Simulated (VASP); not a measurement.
## InGaSbAs: geometry relaxation (part 7 of 8)

Continued. System: InGaSbAs (interface cell, 16 atoms in the cell). Method: Kohn-Sham DFT of a periodic cell, LDA, VASP PAW LDA potentials, recommended, no spin polarisation (VASP 6.6.1); cutoff 220 eV, 3×2×1 k-mesh, Gaussian smearing of 0.05 eV. 

Geometry of the input (Å; fractional positions):
```
4.3290  0.0000  0.0000
0.0000  6.1222  0.0000
-0.0000  0.0000  17.3162
Ga 0.0000  0.0000  0.0000
Ga 0.5000  0.5000  0.1257
Ga -0.0000  0.0000  0.2514
Ga 0.5000  0.5000  0.3770
Sb -0.0000  0.2500  0.1257
Sb 0.5000  0.7500  0.0000
Sb -0.0000  0.2500  0.3770
Sb 0.5000  0.7500  0.2514
In -0.0000  0.0000  0.5027
In 0.5000  0.5000  0.6270
In -0.0000  0.0000  0.7514
In 0.5000  0.5000  0.8757
As -0.0000  0.2500  0.6270
As 0.5000  0.7500  0.5027
As -0.0000  0.2500  0.8757
As 0.5000  0.7500  0.7514
```

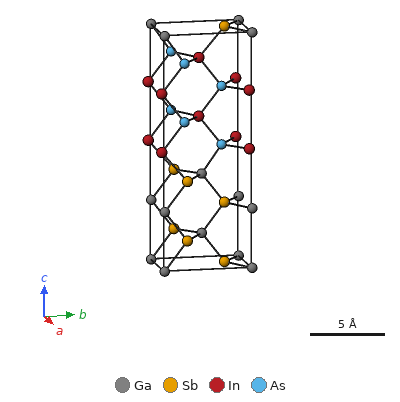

Fig. 1: The geometry at step 21, counting from 0 (ball-and-stick view of the cell of the calculation, seen slightly off an axis).

## Trajectory as extended XYZ, continued
```
16
Lattice="4.3290 0.0000 0.0000 0.0000 6.1222 0.0000 0.0000 0.0000 16.4062" Properties=species:S:1:pos:R:3:forces:R:3 step=12 energy=-69.71024
Ga    0.0000    0.0682   16.3540    0.0000  -0.0785   0.1554
Ga    2.1645    3.1282    2.1014    0.0000  -0.1478  -0.0512
Ga    0.0000    0.0644    4.1018    0.0000  -0.1278   0.0583
Ga    2.1645    3.1271    6.2558    0.0000  -0.0880  -0.2101
Sb    0.0000    1.6254    2.0319    0.0000   0.2184  -0.0083
Sb    2.1645    4.7298    0.0431    0.0000  -0.0753  -0.0812
Sb    0.0000    1.6764    6.1555    0.0000  -0.1542   0.0900
Sb    2.1645    4.6848    4.1732    0.0000   0.2313  -0.0088
In    0.0000    5.9814    8.2741    0.0000   0.1754  -0.0616
In    2.1645    2.9392   10.2459    0.0000   0.0092  -0.0115
In    0.0000    5.9969   12.3494    0.0000   0.0509   0.0193
In    2.1645    2.9264   14.3284    0.0000   0.1306   0.0233
As    0.0000    1.4882   10.3109    0.0000  -0.1095  -0.0324
As    2.1645    4.5262    8.1857    0.0000   0.0579   0.2729
As    0.0000    1.4653   14.4105    0.0000   0.0260  -0.2218
As    2.1645    4.5494   12.2826    0.0000  -0.1186   0.0678
16
Lattice="4.3290 0.0000 0.0000 0.0000 6.1222 0.0000 0.0000 0.0000 16.4055" Properties=species:S:1:pos:R:3:forces:R:3 step=13 energy=-69.71289
Ga    0.0000    0.0597   16.3539    0.0000  -0.0560   0.1089
Ga    2.1645    3.1043    2.0961    0.0000  -0.0826  -0.0391
Ga    0.0000    0.0414    4.1031    0.0000  -0.0672   0.0478
Ga    2.1645    3.1196    6.2523    0.0000  -0.0622  -0.1460
Sb    0.0000    1.6106    2.0353    0.0000   0.1790  -0.0033
Sb    2.1645    4.7198    0.0449    0.0000  -0.0452  -0.0473
Sb    0.0000    1.6639    6.1521    0.0000  -0.1037   0.0573
Sb    2.1645    4.6702    4.1655    0.0000   0.1890  -0.0058
In    0.0000    5.9932    8.2779    0.0000   0.1175  -0.0394
In    2.1645    2.9605   10.2514    0.0000  -0.0225  -0.0087
In    0.0000    6.0188   12.3466    0.0000   0.0118   0.0097
In    2.1645    2.9362   14.3247    0.0000   0.0833   0.0097
As    0.0000    1.5067   10.3088    0.0000  -0.1020  -0.0294
As    2.1645    4.5325    8.1861    0.0000   0.0465   0.1940
As    0.0000    1.4720   14.4115    0.0000   0.0236  -0.1601
As    2.1645    4.5679   12.2881    0.0000  -0.1092   0.0516
16
Lattice="4.3290 0.0000 0.0000 0.0000 6.1222 0.0000 0.0000 0.0000 16.4214" Properties=species:S:1:pos:R:3:forces:R:3 step=14 energy=-69.71842
Ga    0.0000    0.0614   16.3720    0.0000  -0.0252   0.0875
Ga    2.1645    3.1106    2.0991    0.0000  -0.0553  -0.0287
Ga    0.0000    0.0477    4.1077    0.0000  -0.0425   0.0316
Ga    2.1645    3.1208    6.2562    0.0000  -0.0281  -0.1192
Sb    0.0000    1.6196    2.0361    0.0000   0.1380   0.0101
Sb    2.1645    4.7222    0.0433    0.0000  -0.0561  -0.0380
Sb    0.0000    1.6659    6.1605    0.0000  -0.1065   0.0448
Sb    2.1645    4.6794    4.1720    0.0000   0.1481  -0.0218
In    0.0000    5.9918    8.2837    0.0000   0.1112  -0.0321
In    2.1645    2.9528   10.2592    0.0000  -0.0153   0.0035
In    0.0000    6.0116   12.3596    0.0000   0.0128   0.0022
In    2.1645    2.9347   14.3400    0.0000   0.0807   0.0094
As    0.0000    1.4981   10.3187    0.0000  -0.0915  -0.0231
As    2.1645    4.5314    8.1981    0.0000   0.0217   0.1533
As    0.0000    1.4702   14.4214    0.0000   0.0051  -0.1242
As    2.1645    4.5592   12.2991    0.0000  -0.0973   0.0445
16
Lattice="4.3290 0.0000 0.0000 0.0000 6.1222 0.0000 0.0000 0.0000 16.4457" Properties=species:S:1:pos:R:3:forces:R:3 step=15 energy=-69.72378
Ga    0.0000    0.0639   16.3995    0.0000   0.0214   0.0554
Ga    2.1645    3.1201    2.1036    0.0000  -0.0135  -0.0131
Ga    0.0000    0.0573    4.1146    0.0000  -0.0046   0.0079
Ga    2.1645    3.1226    6.2623    0.0000   0.0234  -0.0787
Sb    0.0000    1.6332    2.0371    0.0000   0.0767   0.0298
Sb    2.1645    4.7259    0.0409    0.0000  -0.0720  -0.0236
Sb    0.0000    1.6689    6.1731    0.0000  -0.1102   0.0258
Sb    2.1645    4.6932    4.1818    0.0000   0.0870  -0.0452
In    0.0000    5.9896    8.2924    0.0000   0.1009  -0.0223
In    2.1645    2.9410   10.2709    0.0000  -0.0072   0.0202
In    0.0000    6.0007   12.3794    0.0000   0.0109  -0.0086
In    2.1645    2.9324   14.3630    0.0000   0.0761   0.0096
As    0.0000    1.4852   10.3338    0.0000  -0.0746  -0.0136
As    2.1645    4.5297    8.2163    0.0000  -0.0144   0.0921
As    0.0000    1.4676   14.4365    0.0000  -0.0216  -0.0696
As    2.1645    4.5461   12.3159    0.0000  -0.0783   0.0339
16
Lattice="4.3290 0.0000 0.0000 0.0000 6.1222 0.0000 0.0000 0.0000 16.4941" Properties=species:S:1:pos:R:3:forces:R:3 step=16 energy=-69.72375
Ga    0.0000    0.0688   16.4544    0.0000   0.1117  -0.0067
Ga    2.1645    3.1392    2.1126    0.0000   0.0693   0.0161
Ga    0.0000    0.0766    4.1283    0.0000   0.0701  -0.0369
Ga    2.1645    3.1262    6.2743    0.0000   0.1227   0.0003
Sb    0.0000    1.6603    2.0393    0.0000  -0.0436   0.0675
Sb    2.1645    4.7331    0.0360    0.0000  -0.1040   0.0052
Sb    0.0000    1.6749    6.1984    0.0000  -0.1181  -0.0119
Sb    2.1645    4.7209    4.2015    0.0000  -0.0337  -0.0896
In    0.0000    5.9854    8.3098    0.0000   0.0809  -0.0010
In    2.1645    2.9175   10.2944    0.0000   0.0074   0.0504
In    0.0000    5.9789   12.4188    0.0000   0.0097  -0.0305
In    2.1645    2.9279   14.4092    0.0000   0.0671   0.0083
As    0.0000    1.4594   10.3640    0.0000  -0.0419   0.0049
As    2.1645    4.5264    8.2527    0.0000  -0.0837  -0.0270
As    0.0000    1.4622   14.4667    0.0000  -0.0728   0.0374
As    2.1645    4.5197   12.3494    0.0000  -0.0411   0.0133
16
Lattice="4.3290 0.0000 0.0000 0.0000 6.1222 0.0000 0.0000 0.0000 16.4662" Properties=species:S:1:pos:R:3:forces:R:3 step=17 energy=-69.72549
Ga    0.0000    0.0660   16.4227    0.0000   0.0599   0.0280
Ga    2.1645    3.1282    2.1074    0.0000   0.0202  -0.0007
Ga    0.0000    0.0655    4.1204    0.0000   0.0257  -0.0117
Ga    2.1645    3.1241    6.2673    0.0000   0.0658  -0.0440
Sb    0.0000    1.6447    2.0381    0.0000   0.0259   0.0462
Sb    2.1645    4.7289    0.0388    0.0000  -0.0850  -0.0112
Sb    0.0000    1.6714    6.1838    0.0000  -0.1130   0.0097
Sb    2.1645    4.7049    4.1902    0.0000   0.0361  -0.0644
In    0.0000    5.9878    8.2998    0.0000   0.0922  -0.0144
In    2.1645    2.9310   10.2808    0.0000  -0.0020   0.0329
In    0.0000    5.9915   12.3961    0.0000   0.0084  -0.0173
In    2.1645    2.9305   14.3826    0.0000   0.0721   0.0100
As    0.0000    1.4743   10.3466    0.0000  -0.0592  -0.0055
As    2.1645    4.5283    8.2317    0.0000  -0.0433   0.0406
As    0.0000    1.4653   14.4493    0.0000  -0.0426  -0.0233
As    2.1645    4.5349   12.3300    0.0000  -0.0611   0.0253
16
Lattice="4.3290 0.0000 0.0000 0.0000 6.1222 0.0000 0.0000 0.0000 16.4353" Properties=species:S:1:pos:R:3:forces:R:3 step=18 energy=-69.72978
Ga    0.0000    0.0694   16.3947    0.0000   0.0379   0.0130
Ga    2.1645    3.1343    2.1042    0.0000   0.0114   0.0075
Ga    0.0000    0.0718    4.1127    0.0000   0.0122  -0.0260
Ga    2.1645    3.1274    6.2522    0.0000   0.0445  -0.0216
Sb    0.0000    1.6533    2.0347    0.0000   0.0170   0.0470
Sb    2.1645    4.7281    0.0369    0.0000  -0.0289   0.0035
Sb    0.0000    1.6692    6.1745    0.0000  -0.0386  -0.0102
Sb    2.1645    4.7140    4.1822    0.0000   0.0241  -0.0660
In    0.0000    5.9898    8.2817    0.0000   0.0138  -0.0038
In    2.1645    2.9243   10.2607    0.0000  -0.0359   0.0393
In    0.0000    5.9856   12.3730    0.0000  -0.0341  -0.0211
In    2.1645    2.9317   14.3570    0.0000   0.0044   0.0119
As    0.0000    1.4650   10.3269    0.0000  -0.0007   0.0073
As    2.1645    4.5258    8.2211    0.0000  -0.0165   0.0014
As    0.0000    1.4623   14.4178    0.0000  -0.0104   0.0085
As    2.1645    4.5253   12.3070    0.0000  -0.0001   0.0092
16
Lattice="4.3290 0.0000 0.0000 0.0000 6.1222 0.0000 0.0000 0.0000 16.4231" Properties=species:S:1:pos:R:3:forces:R:3 step=19 energy=-69.73029
Ga    0.0000    0.0708   16.3837    0.0000   0.0291   0.0070
Ga    2.1645    3.1367    2.1029    0.0000   0.0078   0.0108
Ga    0.0000    0.0743    4.1097    0.0000   0.0068  -0.0318
Ga    2.1645    3.1287    6.2463    0.0000   0.0360  -0.0128
Sb    0.0000    1.6566    2.0334    0.0000   0.0138   0.0474
Sb    2.1645    4.7277    0.0362    0.0000  -0.0066   0.0093
Sb    0.0000    1.6684    6.1709    0.0000  -0.0089  -0.0182
Sb    2.1645    4.7176    4.1790    0.0000   0.0196  -0.0666
In    0.0000    5.9906    8.2746    0.0000  -0.0179   0.0008
In    2.1645    2.9216   10.2528    0.0000  -0.0492   0.0420
In    0.0000    5.9832   12.3640    0.0000  -0.0503  -0.0227
In    2.1645    2.9321   14.3469    0.0000  -0.0228   0.0127
As    0.0000    1.4613   10.3191    0.0000   0.0223   0.0127
As    2.1645    4.5249    8.2169    0.0000  -0.0058  -0.0139
As    0.0000    1.4612   14.4055    0.0000   0.0024   0.0210
As    2.1645    4.5215   12.2979    0.0000   0.0238   0.0025
16
Lattice="4.3290 0.0000 0.0000 0.0000 6.1222 0.0000 0.0000 0.0000 16.3988" Properties=species:S:1:pos:R:3:forces:R:3 step=20 energy=-69.72931
Ga    0.0000    0.0735   16.3617    0.0000   0.0112  -0.0055
Ga    2.1645    3.1415    2.1004    0.0000  -0.0008   0.0177
Ga    0.0000    0.0793    4.1036    0.0000  -0.0051  -0.0440
Ga    2.1645    3.1313    6.2345    0.0000   0.0188   0.0054
Sb    0.0000    1.6634    2.0308    0.0000   0.0071   0.0480
Sb    2.1645    4.7271    0.0348    0.0000   0.0385   0.0211
Sb    0.0000    1.6667    6.1636    0.0000   0.0514  -0.0343
Sb    2.1645    4.7247    4.1727    0.0000   0.0104  -0.0677
In    0.0000    5.9921    8.2604    0.0000  -0.0804   0.0078
In    2.1645    2.9163   10.2370    0.0000  -0.0782   0.0468
In    0.0000    5.9786   12.3459    0.0000  -0.0853  -0.0254
In    2.1645    2.9331   14.3268    0.0000  -0.0768   0.0160
As    0.0000    1.4539   10.3037    0.0000   0.0705   0.0242
As    2.1645    4.5230    8.2086    0.0000   0.0161  -0.0458
As    0.0000    1.4588   14.3808    0.0000   0.0286   0.0472
As    2.1645    4.5140   12.2798    0.0000   0.0739  -0.0115
16
Lattice="4.3290 0.0000 0.0000 0.0000 6.1222 0.0000 0.0000 0.0000 16.4179" Properties=species:S:1:pos:R:3:forces:R:3 step=21 energy=-69.73031
Ga    0.0000    0.0714   16.3790    0.0000   0.0264   0.0063
Ga    2.1645    3.1378    2.1024    0.0000   0.0084   0.0128
Ga    0.0000    0.0754    4.1084    0.0000   0.0068  -0.0343
Ga    2.1645    3.1292    6.2438    0.0000   0.0333  -0.0110
Sb    0.0000    1.6581    2.0329    0.0000   0.0124   0.0476
Sb    2.1645    4.7276    0.0359    0.0000   0.0028   0.0117
Sb    0.0000    1.6680    6.1693    0.0000   0.0038  -0.0214
Sb    2.1645    4.7191    4.1777    0.0000   0.0177  -0.0668
In    0.0000    5.9909    8.2716    0.0000  -0.0301   0.0004
In    2.1645    2.9205   10.2494    0.0000  -0.0596   0.0425
In    0.0000    5.9822   12.3601    0.0000  -0.0616  -0.0232
In    2.1645    2.9323   14.3426    0.0000  -0.0336   0.0147
As    0.0000    1.4597   10.3158    0.0000   0.0323   0.0153
As    2.1645    4.5245    8.2151    0.0000  -0.0011  -0.0204
As    0.0000    1.4607   14.4002    0.0000   0.0080   0.0263
As    2.1645    4.5199   12.2940    0.0000   0.0341  -0.0006
16
Lattice="4.3290 0.0000 0.0000 0.0000 6.1222 0.0000 0.0000 0.0000 16.4195" Properties=species:S:1:pos:R:3:forces:R:3 step=22 energy=-69.73031
Ga    0.0000    0.0712   16.3804    0.0000   0.0275   0.0068
Ga    2.1645    3.1375    2.1026    0.0000   0.0085   0.0123
Ga    0.0000    0.0751    4.1088    0.0000   0.0069  -0.0336
Ga    2.1645    3.1291    6.2445    0.0000   0.0343  -0.0117
Sb    0.0000    1.6577    2.0330    0.0000   0.0129   0.0475
Sb    2.1645    4.7276    0.0360    0.0000   0.0001   0.0111
Sb    0.0000    1.6681    6.1698    0.0000   0.0001  -0.0205
Sb    2.1645    4.7187    4.1781    0.0000   0.0184  -0.0667
In    0.0000    5.9908    8.2725    0.0000  -0.0254  -0.0007
In    2.1645    2.9208   10.2505    0.0000  -0.0585   0.0421
In    0.0000    5.9825   12.3613    0.0000  -0.0602  -0.0229
In    2.1645    2.9323   14.3439    0.0000  -0.0296   0.0151
As    0.0000    1.4602   10.3168    0.0000   0.0296   0.0146
As    2.1645    4.5246    8.2157    0.0000  -0.0024  -0.0185
As    0.0000    1.4608   14.4018    0.0000   0.0065   0.0249
As    2.1645    4.5204   12.2952    0.0000   0.0314   0.0004
16
Lattice="4.3290 0.0000 0.0000 0.0000 6.1222 0.0000 0.0000 0.0000 16.4207" Properties=species:S:1:pos:R:3:forces:R:3 step=24 energy=-69.73187
Ga    0.0000    0.0757   16.3840    0.0000   0.0091   0.0154
Ga    2.1645    3.1421    2.1042    0.0000  -0.0030  -0.0022
Ga    0.0000    0.0797    4.1063    0.0000  -0.0020  -0.0167
Ga    2.1645    3.1341    6.2419    0.0000   0.0154  -0.0184
Sb    0.0000    1.6642    2.0375    0.0000   0.0045   0.0072
Sb    2.1645    4.7271    0.0358    0.0000   0.0306   0.0114
Sb    0.0000    1.6667    6.1700    0.0000   0.0381  -0.0223
Sb    2.1645    4.7260    4.1727    0.0000   0.0011  -0.0220
In    0.0000    5.9899    8.2715    0.0000  -0.0352   0.0100
In    2.1645    2.9116   10.2543    0.0000  -0.0005   0.0147
In    0.0000    5.9737   12.3604    0.0000  -0.0058   0.0011
In    2.1645    2.9305   14.3471    0.0000  -0.0305   0.0047
As    0.0000    1.4567   10.3186    0.0000   0.0027   0.0175
As    2.1645    4.5229    8.2178    0.0000  -0.0186   0.0011
As    0.0000    1.4595   14.4022    0.0000  -0.0109   0.0017
As    2.1645    4.5170   12.2962    0.0000   0.0053  -0.0031
16
Lattice="4.3290 0.0000 0.0000 0.0000 6.1222 0.0000 0.0000 0.0000 16.4220" Properties=species:S:1:pos:R:3:forces:R:3 step=25 energy=-69.73169
Ga    0.0000    0.0808   16.3880    0.0000  -0.0076   0.0278
Ga    2.1645    3.1471    2.1061    0.0000  -0.0115  -0.0170
Ga    0.0000    0.0848    4.1035    0.0000  -0.0076   0.0002
Ga    2.1645    3.1396    6.2390    0.0000  -0.0013  -0.0292
Sb    0.0000    1.6714    2.0425    0.0000  -0.0041  -0.0373
Sb    2.1645    4.7265    0.0356    0.0000   0.0642   0.0116
Sb    0.0000    1.6652    6.1702    0.0000   0.0799  -0.0243
Sb    2.1645    4.7341    4.1667    0.0000  -0.0173   0.0271
In    0.0000    5.9888    8.2703    0.0000  -0.0454   0.0180
In    2.1645    2.9014   10.2585    0.0000   0.0515  -0.0113
In    0.0000    5.9639   12.3595    0.0000   0.0450   0.0252
In    2.1645    2.9286   14.3507    0.0000  -0.0318  -0.0031
As    0.0000    1.4530   10.3207    0.0000  -0.0261   0.0206
As    2.1645    4.5209    8.2202    0.0000  -0.0356   0.0220
As    0.0000    1.4580   14.4027    0.0000  -0.0294  -0.0234
As    2.1645    4.5132   12.2973    0.0000  -0.0227  -0.0070
16
Lattice="4.3290 0.0000 0.0000 0.0000 6.1222 0.0000 0.0000 0.0000 16.4211" Properties=species:S:1:pos:R:3:forces:R:3 step=26 energy=-69.73203
Ga    0.0000    0.0774   16.3853    0.0000   0.0053   0.0208
Ga    2.1645    3.1438    2.1049    0.0000  -0.0038  -0.0064
Ga    0.0000    0.0814    4.1053    0.0000  -0.0019  -0.0124
Ga    2.1645    3.1359    6.2409    0.0000   0.0118  -0.0236
Sb    0.0000    1.6667    2.0392    0.0000   0.0021  -0.0077
Sb    2.1645    4.7269    0.0357    0.0000   0.0422   0.0113
Sb    0.0000    1.6662    6.1701    0.0000   0.0525  -0.0229
Sb    2.1645    4.7287    4.1706    0.0000  -0.0046  -0.0056
In    0.0000    5.9895    8.2711    0.0000  -0.0388   0.0111
In    2.1645    2.9081   10.2557    0.0000   0.0123   0.0079
In    0.0000    5.9704   12.3601    0.0000   0.0067   0.0080
In    2.1645    2.9298   14.3484    0.0000  -0.0316   0.0038
As    0.0000    1.4555   10.3193    0.0000  -0.0069   0.0187
As    2.1645    4.5222    8.2186    0.0000  -0.0242   0.0086
As    0.0000    1.4590   14.4024    0.0000  -0.0170  -0.0071
As    2.1645    4.5157   12.2965    0.0000  -0.0041  -0.0044
16
Lattice="4.3290 0.0000 0.0000 0.0000 6.1222 0.0000 0.0000 0.0000 16.4281" Properties=species:S:1:pos:R:3:forces:R:3 step=27 energy=-69.73250
Ga    0.0000    0.0785   16.3938    0.0000   0.0092   0.0112
Ga    2.1645    3.1444    2.1057    0.0000   0.0014  -0.0115
Ga    0.0000    0.0821    4.1059    0.0000   0.0036  -0.0013
Ga    2.1645    3.1374    6.2418    0.0000   0.0142  -0.0143
Sb    0.0000    1.6679    2.0404    0.0000   0.0005  -0.0103
Sb    2.1645    4.7291    0.0363    0.0000   0.0199   0.0030
Sb    0.0000    1.6688    6.1714    0.0000   0.0222  -0.0092
Sb    2.1645    4.7297    4.1711    0.0000  -0.0044  -0.0022
In    0.0000    5.9873    8.2749    0.0000  -0.0086   0.0025
In    2.1645    2.9072   10.2610    0.0000   0.0120   0.0038
In    0.0000    5.9692   12.3655    0.0000   0.0094   0.0082
In    2.1645    2.9279   14.3551    0.0000  -0.0068   0.0039
As    0.0000    1.4545   10.3249    0.0000  -0.0130   0.0058
As    2.1645    4.5206    8.2228    0.0000  -0.0272   0.0007
As    0.0000    1.4578   14.4080    0.0000  -0.0217   0.0022
As    2.1645    4.5149   12.3016    0.0000  -0.0107   0.0075
16
Lattice="4.3290 0.0000 0.0000 0.0000 6.1222 0.0000 0.0000 0.0000 16.4290" Properties=species:S:1:pos:R:3:forces:R:3 step=28 energy=-69.73253
Ga    0.0000    0.0786   16.3949    0.0000   0.0091   0.0099
Ga    2.1645    3.1444    2.1058    0.0000   0.0013  -0.0118
Ga    0.0000    0.0822    4.1060    0.0000   0.0036   0.0006
Ga    2.1645    3.1376    6.2419    0.0000   0.0137  -0.0128
Sb    0.0000    1.6680    2.0406    0.0000  -0.0004  -0.0104
Sb    2.1645    4.7294    0.0364    0.0000   0.0165   0.0023
Sb    0.0000    1.6691    6.1716    0.0000   0.0179  -0.0075
Sb    2.1645    4.7298    4.1712    0.0000  -0.0050  -0.0016
In    0.0000    5.9870    8.2754    0.0000  -0.0017   0.0012
In    2.1645    2.9071   10.2617    0.0000   0.0127   0.0020
In    0.0000    5.9691   12.3661    0.0000   0.0108   0.0081
In    2.1645    2.9276   14.3559    0.0000  -0.0016   0.0032
As    0.0000    1.4544   10.3256    0.0000  -0.0142   0.0044
As    2.1645    4.5204    8.2234    0.0000  -0.0280  -0.0001
As    0.0000    1.4577   14.4087    0.0000  -0.0227   0.0035
As    2.1645    4.5148   12.3022    0.0000  -0.0121   0.0091
16
Lattice="4.3290 0.0000 0.0000 0.0000 6.1222 0.0000 0.0000 0.0000 16.4308" Properties=species:S:1:pos:R:3:forces:R:3 step=29 energy=-69.73257
Ga    0.0000    0.0789   16.3970    0.0000   0.0107   0.0075
Ga    2.1645    3.1446    2.1060    0.0000   0.0033  -0.0132
Ga    0.0000    0.0824    4.1062    0.0000   0.0056   0.0029
Ga    2.1645    3.1380    6.2421    0.0000   0.0151  -0.0108
Sb    0.0000    1.6683    2.0409    0.0000  -0.0002  -0.0112
Sb    2.1645    4.7299    0.0365    0.0000   0.0114   0.0000
Sb    0.0000    1.6698    6.1719    0.0000   0.0109  -0.0043
Sb    2.1645    4.7301    4.1713    0.0000  -0.0044  -0.0009
In    0.0000    5.9864    8.2764    0.0000   0.0034  -0.0008
In    2.1645    2.9069   10.2630    0.0000   0.0116   0.0023
In    0.0000    5.9688   12.3675    0.0000   0.0101   0.0081
In    2.1645    2.9271   14.3576    0.0000   0.0025   0.0040
As    0.0000    1.4542   10.3270    0.0000  -0.0152   0.0009
As    2.1645    4.5200    8.2244    0.0000  -0.0282  -0.0022
As    0.0000    1.4574   14.4102    0.0000  -0.0233   0.0057
As    2.1645    4.5146   12.3034    0.0000  -0.0132   0.0119
16
Lattice="4.3290 0.0000 0.0000 0.0000 6.1222 0.0000 0.0000 0.0000 16.4199" Properties=species:S:1:pos:R:3:forces:R:3 step=30 energy=-69.73281
Ga    0.0000    0.0801   16.3874    0.0000  -0.0022   0.0029
Ga    2.1645    3.1451    2.1038    0.0000  -0.0013  -0.0117
Ga    0.0000    0.0831    4.1030    0.0000   0.0002   0.0052
Ga    2.1645    3.1396    6.2364    0.0000  -0.0004  -0.0076
Sb    0.0000    1.6690    2.0390    0.0000   0.0110  -0.0049
Sb    2.1645    4.7317    0.0368    0.0000   0.0069  -0.0067
Sb    0.0000    1.6718    6.1669    0.0000   0.0018   0.0057
Sb    2.1645    4.7304    4.1678    0.0000   0.0102  -0.0049
In    0.0000    5.9854    8.2710    0.0000   0.0012  -0.0094
In    2.1645    2.9071   10.2569    0.0000  -0.0115   0.0052
In    0.0000    5.9688   12.3598    0.0000  -0.0113   0.0029
In    2.1645    2.9262   14.3486    0.0000  -0.0031   0.0099
As    0.0000    1.4528   10.3209    0.0000   0.0004  -0.0050
As    2.1645    4.5175    8.2192    0.0000  -0.0031  -0.0049
As    0.0000    1.4555   14.4007    0.0000  -0.0009   0.0091
As    2.1645    4.5134   12.2959    0.0000   0.0019   0.0141
```

(Continued in part 8 of 8.)

Run time: the LDA cell relaxation behind this (16 atoms in its input) took 4.7 min (wall time) on 8 MPI ranks of Intel Xeon Platinum 8488C (Sapphire Rapids). Launch command: `mpirun -np 8 vasp_std > vasp.out`. The host was shared with other jobs.

Follow-up:

There is a fault in the input of the VASP run above. ENCUT = 220 eV lies below the default cutoff (ENMAX) of the Ga_d potential. An incomplete basis shows most in the stress, where it acts as a false pressure (Pulay stress), and so also in a relaxed cell. The usual choice for stresses is about 1.3 times the largest ENMAX.

The run was repeated with this line in the INCAR, and nothing else changed:

```
ENCUT = 380
```

|  | first run | second run |
| --- | --- | --- |
| relaxed volume per atom (Å³) | 27.20 | 28.38 |
| relaxed length of the third cell vector (Å) | 16.420 | 17.135 |
| gap on the k mesh (eV) | 0.26 | 0.12 |

With the change the relaxed volume per atom grows by 1.18 Å³ (4.3 %) and the gap falls by 0.14 eV. As far as this setting goes, the second run's values are the better ones. The other settings and the input cell are as before, and weren't tested. Both runs hold part of the cell fixed (LATTICE_CONSTRAINTS).

Both runs used VASP 6.6.1, the later one in a build with local bug fixes that don't change this comparison. The second took 56 min on one core of an Intel Xeon Platinum 8259CL, on a shared host.
